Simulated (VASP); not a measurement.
**Run report: SiC, geometry relaxation (part 2 of 2)**

SiC (F-43m, 2 atoms in the cell); Kohn-Sham DFT of a periodic cell, PBE, VASP PAW PBE potentials, recommended, no spin polarisation (VASP 6.6.1); cutoff 200 eV, 12×12×12 k-mesh, Gaussian smearing of 0.02 eV. The structure derives from an entry of the Crystallography Open Database.

Geometry of the input (Å; fractional positions):
```
0.0000  2.1179  2.1179
2.1179  -0.0000  2.1179
2.1179  2.1179  0.0000
Si 0.0000  0.0000  0.0000
C  0.2500  0.2500  0.2500
```

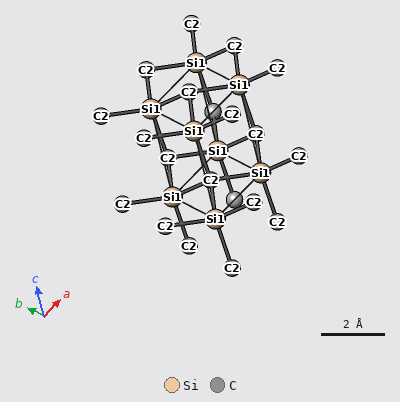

Fig. 1: The geometry at step 1, counting from 0 (ball-and-stick view of the cell of the calculation, seen slightly off an axis; neighbours outside the cell are drawn fainter; atoms are numbered from 1 in the order of the input).

### Parts of OUTCAR, continued
```
   k-points           NKPTS =     72   k-points in BZ     NKDIM =     72   number of bands    NBANDS=      8
   number of dos      NEDOS =    301   number of ions     NIONS =      2
   total plane-waves  NPLWV =   2744
   dimension x,y,z NGX =    14 NGY =   14 NGZ =   14
   dimension x,y,z NGXF=    28 NGYF=   28 NGZF=   28
   ions per type =               1   1
   NGX,Y,Z   is equivalent  to a cutoff of   7.77,  7.77,  7.77 a.u.
   NGXF,Y,Z  is equivalent  to a cutoff of  15.54, 15.54, 15.54 a.u.
 SYSTEM =  SiC
   PREC   = accura    normal or accurate (medium, high low for compatibility)
   ISTART =      0    job   : 0-new  1-cont  2-samecut
   ICHARG =      2    charge: 1-file 2-atom 10-const
   ISPIN  =      1    spin polarized calculation?
   LNONCOLLINEAR =      F non collinear calculations
   LSORBIT =      F    spin-orbit coupling
   LASPH  =      T    aspherical Exc in radial PAW
   ENCUT  =  200.0 eV  14.70 Ry    3.83 a.u.   3.45  3.45  3.45*2*pi/ulx,y,z
   NELM   =     80;   NELMIN=  2; NELMDL= -5     # of ELM steps
   EDIFF  = 0.1E-06   stopping-criterion for ELM
   LREAL  =      F    real-space projection
   EDIFFG = -.2E-02   stopping-criterion for IOM
   NSW    =     80    number of steps for IOM
   IBRION =      2    ionic relax: 0-MD 1-quasi-New 2-CG
   NFREE  =      1    steps in history (QN), initial steepest desc. (CG)
   ISIF   =      3    stress and relaxation
   ISYM   =      2    0-nonsym 1-usesym 2-fastsym
   POTIM  = 0.5000    time-step for ionic-motion
   TEBEG  =    0.0;   TEEND  =   0.0 temperature during run
   PSTRESS=    0.0 pullay stress
   NELECT =       8.0000    total number of electrons
   NUPDOWN=      -1.0000    fix difference up-down
   EMIN   =  10.00;   EMAX   =-10.00  energy-range for DOS
   EFERMI =   0.00;   METHOD = LEGACY
   ISMEAR =     0;   SIGMA  =   0.02  broadening in eV -4-tet -1-fermi 0-gaus
   EFERMI_NEDOS =   21; number of points for ismear=-14 and -15
   IALGO  =     68    algorithm
   IMIX   =      4    mixing-type and parameters
     AMIX     =   0.40;   BMIX     =  1.00
     AMIX_MAG =   1.60;   BMIX_MAG =  1.00
  volume/ion in A,a.u.               =       9.50        64.11
  Fermi-wavevector in a.u.,A,eV,Ry     =   1.227004  2.318701 20.484100  1.505539
  Thomas-Fermi vector in A             =   2.361984
   LORBIT       =      0    0 simple, 1 ext, 2 COOP (PROOUT), +10 PAW based schemes
   GGA     = PE    functional components
   LHFCALC =     F    Hartree Fock is set to
   AEXX    =    0.0000 exact exchange contribution
   IVDW    =     0    specifies the selected vdW correction
   LEPSILON=     F    determine dielectric tensor
   LRPA    =     F    only Hartree local field effects (RPA)
 conjugate gradient relaxation of ions
 non-spin polarized calculation
 RMM-DIIS sequential band-by-band and
 Gauss-broadening in eV      SIGMA  =   0.02
  energy-cutoff  :      200.00
  volume of cell :       19.00
 maximum number of plane-waves:       130
 NGX is ok and might be reduce to    14
   NGX =  7   NGY =  7   NGZ =  7

--------------------------------------- Ionic step        1  -------------------------------------------

 number of electron       8.0000000 magnetization

 Free energy of the ion-electron system (eV)
  ---------------------------------------------------
  ext. energy  EPLUGINS =         0.00000000
  ---------------------------------------------------
  free energy    TOTEN  =       -14.91723630 eV

  energy without entropy =      -14.91723630  energy(sigma->0) =      -14.91723630

------------------------ aborting loop because EDIFF is reached ----------------------------------------

  FORCE on cell =-STRESS in cart. coord.  units (eV):
  Direction    XX          YY          ZZ          XY          YZ          ZX
  --------------------------------------------------------------------------------------
  -------------------------------------------------------------------------------------
  Total       -0.3583355     -0.3583355     -0.3583355      0.0000000      0.0000000     -0.0000000
  in kB      -30.2150888    -30.2150888    -30.2150888      0.0000000      0.0000000     -0.0000000
  external PRESSURE =     -30.2150888 kB  Pullay stress =       0.0000000 kB

 VOLUME and BASIS-vectors are now :
 -----------------------------------------------------------------------------
  energy-cutoff  :      200.00
  volume of cell :       19.00
      direct lattice vectors                 reciprocal lattice vectors
     0.000000000  2.117949023  2.117949023    -0.236077448  0.236077448  0.236077448
     2.117949023  0.000000000  2.117949023     0.236077448 -0.236077448  0.236077448
     2.117949023  2.117949023  0.000000000     0.236077448  0.236077448 -0.236077448

 POSITION                                       TOTAL-FORCE (eV/Angst)
 -----------------------------------------------------------------------------------
      0.00000      0.00000      0.00000        -0.000000     -0.000000     -0.000000
      1.05897      1.05897      1.05897         0.000000      0.000000      0.000000
 -----------------------------------------------------------------------------------
    total drift:                                0.000004      0.000004      0.000003

  FREE ENERGIE OF THE ION-ELECTRON SYSTEM (eV)
  ---------------------------------------------------
  free  energy   TOTEN  =       -14.9172363003 eV

  energy  without entropy=      -14.9172363003  energy(sigma->0) =      -14.91723630

--------------------------------------- Ionic step        2  -------------------------------------------

 number of electron       8.0000004 magnetization

------------------------ aborting loop because EDIFF is reached ----------------------------------------

  FORCE on cell =-STRESS in cart. coord.  units (eV):
  Direction    XX          YY          ZZ          XY          YZ          ZX
  --------------------------------------------------------------------------------------
  -------------------------------------------------------------------------------------
  Total        0.6174646      0.6174646      0.6174646     -0.0000000      0.0000000     -0.0000000
  in kB       53.4387923     53.4387923     53.4387923     -0.0000000      0.0000000     -0.0000000
  external PRESSURE =      53.4387923 kB  Pullay stress =       0.0000000 kB

 VOLUME and BASIS-vectors are now :
 -----------------------------------------------------------------------------
  energy-cutoff  :      200.00
  volume of cell :       18.51
      direct lattice vectors                 reciprocal lattice vectors
     0.000000000  2.099642474  2.099642474    -0.238135781  0.238135781  0.238135781
     2.099642474  0.000000000  2.099642474     0.238135781 -0.238135781  0.238135781
     2.099642474  2.099642474 -0.000000000     0.238135781  0.238135781 -0.238135781

 POSITION                                       TOTAL-FORCE (eV/Angst)
 -----------------------------------------------------------------------------------
      4.19928      4.19928      4.19928        -0.000000     -0.000000     -0.000000
      1.04982      1.04982      1.04982         0.000000      0.000000      0.000000
 -----------------------------------------------------------------------------------
    total drift:                                0.000004      0.000004      0.000003

  FREE ENERGIE OF THE ION-ELECTRON SYSTEM (eV)
  ---------------------------------------------------
  free  energy   TOTEN  =       -14.9139789775 eV

  energy  without entropy=      -14.9139789775  energy(sigma->0) =      -14.91397898

--------------------------------------- Ionic step        3  -------------------------------------------

 number of electron       8.0000001 magnetization

 Free energy of the ion-electron system (eV)
  ---------------------------------------------------
  ext. energy  EPLUGINS =         0.00000000
  ---------------------------------------------------
  free energy    TOTEN  =       -14.91898828 eV

  energy without entropy =      -14.91898828  energy(sigma->0) =      -14.91898828

 E-fermi :   9.6089     XC(G=0): -11.7945     alpha+bet :-18.0716

 val. band max:        9.5263068425   @ k =   0.0000   0.0000   0.0000
 cond. band min:      10.5017195812   @ k =   0.5000   0.5000   0.0000
 fundamental gap:      0.9754127387
 Fermi energy:         9.6089421777

 k-point     1 :       0.0000    0.0000    0.0000
  band No.  band energies     occupation
      1      -7.0928      2.00000
      2       9.5263      2.00000
      3       9.5263      2.00000
      4       9.5263      2.00000
      5      16.2991      0.00000
      6      17.2777      0.00000
      7      17.2777      0.00000
      8      17.2777      0.00000

 k-point     2 :       0.0833    0.0000    0.0000
  band No.  band energies     occupation
      1      -6.9475      2.00000
      2       8.5976      2.00000
      3       9.3332      2.00000
      4       9.3332      2.00000
      5      16.5009      0.00000
      6      17.4715      0.00000
      7      17.4715      0.00000
      8      17.5373      0.00000

 k-point     3 :       0.1667    0.0000    0.0000
  band No.  band energies     occupation
      1      -6.5141      2.00000
      2       6.8135      2.00000
      3       9.0796      2.00000
      4       9.0796      2.00000
      5      16.3306      0.00000
      6      17.8371      0.00000
      7      17.8371      0.00000
      8      18.6320      0.00000

 k-point     4 :       0.2500    0.0000    0.0000
  band No.  band energies     occupation
      1      -5.8105      2.00000
      2       4.7106      2.00000
      3       8.7717      2.00000
      4       8.7717      2.00000
      5      15.9772      0.00000
      6      17.8495      0.00000
      7      17.8495      0.00000
      8      19.6356      0.00000

 k-point     5 :       0.3333    0.0000    0.0000
  band No.  band energies     occupation
      1      -4.8712      2.00000
      2       2.7655      2.00000
      3       8.5502      2.00000
      4       8.5503      2.00000
      5      15.7220      0.00000
      6      17.4750      0.00000
      7      17.4750      0.00000
      8      20.3317      0.00000

 [... the levels of 18 k-points are left out ...]

 k-point    24 :      -0.4167    0.1667    0.0000
  band No.  band energies     occupation
      1      -2.8983      2.00000
      2       0.7673      2.00000
      3       6.0515      2.00000
      4       7.6995      2.00000
      5      14.7601      0.00000
      6      17.8166      0.00000
      7      18.4047      0.00000
      8      21.8804      0.00000

 [... further k-points ...]

------------------------ aborting loop because EDIFF is reached ----------------------------------------

  FORCE on cell =-STRESS in cart. coord.  units (eV):
  Direction    XX          YY          ZZ          XY          YZ          ZX
  --------------------------------------------------------------------------------------
  -------------------------------------------------------------------------------------
  Total       -0.0006597     -0.0006597     -0.0006597     -0.0000000     -0.0000000      0.0000000
  in kB       -0.0561698     -0.0561698     -0.0561698     -0.0000000     -0.0000000      0.0000000
  external PRESSURE =      -0.0561698 kB  Pullay stress =       0.0000000 kB

 VOLUME and BASIS-vectors are now :
 -----------------------------------------------------------------------------
  energy-cutoff  :      200.00
  volume of cell :       18.82
      direct lattice vectors                 reciprocal lattice vectors
     0.000000000  2.111122543  2.111122543    -0.236840823  0.236840823  0.236840823
     2.111122543  0.000000000  2.111122543     0.236840823 -0.236840823  0.236840823
     2.111122543  2.111122543 -0.000000000     0.236840823  0.236840823 -0.236840823

 POSITION                                       TOTAL-FORCE (eV/Angst)
 -----------------------------------------------------------------------------------
      0.00000      0.00000      0.00000         0.000000     -0.000000     -0.000000
      1.05556      1.05556      1.05556        -0.000000      0.000000      0.000000
 -----------------------------------------------------------------------------------
    total drift:                                0.000004      0.000004      0.000003

  FREE ENERGIE OF THE ION-ELECTRON SYSTEM (eV)
  ---------------------------------------------------
  free  energy   TOTEN  =       -14.9189882814 eV

  energy  without entropy=      -14.9189882814  energy(sigma->0) =      -14.91898828

 reached required accuracy - stopping structural energy minimisation
```

### CONTCAR
```
SiC
   1.00000000000000
     0.0000000000000000    2.1111225428859375    2.1111225428859375
     2.1111225428859375    0.0000000000000000    2.1111225428859375
     2.1111225428859375    2.1111225428859375   -0.0000000000000000
  Si              C
     1     1
Direct
     0.0000000000000000    0.0000000000000000    0.0000000000000000
     0.2500000000000000    0.2500000000000000    0.2500000000000000

  0.00000000E+00  0.00000000E+00  0.00000000E+00
  0.00000000E+00  0.00000000E+00  0.00000000E+00
```

### Trajectory as extended XYZ (Å, eV, eV/Å), 3 frames, from step=0 to step=2
```
2
Lattice="0.0000 2.1179 2.1179 2.1179 0.0000 2.1179 2.1179 2.1179 0.0000" Properties=species:S:1:pos:R:3:forces:R:3 step=0 energy=-14.91724
Si    0.0000    0.0000    0.0000    0.0000   0.0000   0.0000
C     1.0590    1.0590    1.0590    0.0000   0.0000   0.0000
2
Lattice="0.0000 2.0996 2.0996 2.0996 0.0000 2.0996 2.0996 2.0996 -0.0000" Properties=species:S:1:pos:R:3:forces:R:3 step=1 energy=-14.91398
Si    4.1993    4.1993    4.1993    0.0000   0.0000   0.0000
C     1.0498    1.0498    1.0498    0.0000   0.0000   0.0000
2
Lattice="0.0000 2.1111 2.1111 2.1111 0.0000 2.1111 2.1111 2.1111 -0.0000" Properties=species:S:1:pos:R:3:forces:R:3 step=2 energy=-14.91899
Si    0.0000    0.0000    0.0000    0.0000   0.0000   0.0000
C     1.0556    1.0556    1.0556    0.0000   0.0000   0.0000
```

### Key numbers

```json
{"quantity": "outcome", "value": "converged"}
{"quantity": "space group (tolerance 0.01 Å)", "value": "F-43m (216)"}
{"quantity": "electrons treated", "value": "8"}
{"quantity": "free energy", "value": "−14.9190 eV"}
{"quantity": "Fermi energy", "value": "9.609 eV"}
{"quantity": "gap on the k-point mesh", "value": "0.98 eV"}
{"quantity": "pressure", "value": "−0.01 GPa"}
{"quantity": "final volume", "value": "18.82 Å³"}
{"quantity": "largest force (length of the vector) at the end", "value": "under 0.001 eV/Å"}
{"quantity": "final cell", "value": "a = 2.986 Å, b = 2.986 Å, c = 2.986 Å, α = 60.00°, β = 60.00°, γ = 60.00°"}
{"quantity": "hardware", "value": "1 thread of Intel Xeon (Granite Rapids), 64 GiB of memory available, shared host"}
{"quantity": "wall time", "value": "3.1 s"}
{"quantity": "peak memory", "value": "0.1 GiB"}
```

Refining the calculation:

There is a fault in the input of the VASP run above. ENCUT = 200 eV lies below the default cutoff (ENMAX) of the C potential. An incomplete basis shows most in the stress, where it acts as a false pressure (Pulay stress), and so also in a relaxed cell. The usual choice for stresses is about 1.3 times the largest ENMAX.

So the calculation was run again with this line in the INCAR, all else as before:

```
ENCUT = 520
```

|  | first run | second run |
| --- | --- | --- |
| relaxed volume per atom (Å³) | 9.41 | 10.50 |
| relaxed length of the first cell vector (Å) | 2.986 | 3.097 |
| gap on the k mesh (eV) | 0.98 | 1.37 |

With the change the relaxed volume per atom grows by 1.09 Å³ (12 %) and the gap rises by 0.39 eV. As far as this setting goes, the second run's values are the better ones. But the second run ends far from its input cell, whose plane waves it kept, so it should be relaxed again from there. The other settings and the input cell are as before, and weren't tested.

Both runs used VASP 6.6.1, the later one in a build with local bug fixes that don't change this comparison. The second took 20 s on one core of an Intel Xeon 6975P-C, on a shared host.

Launch command:

```sh
cat potpaw_PBE.64/Si/POTCAR potpaw_PBE.64/C/POTCAR > POTCAR
mpirun -np 1 vasp_std > vasp.out
```
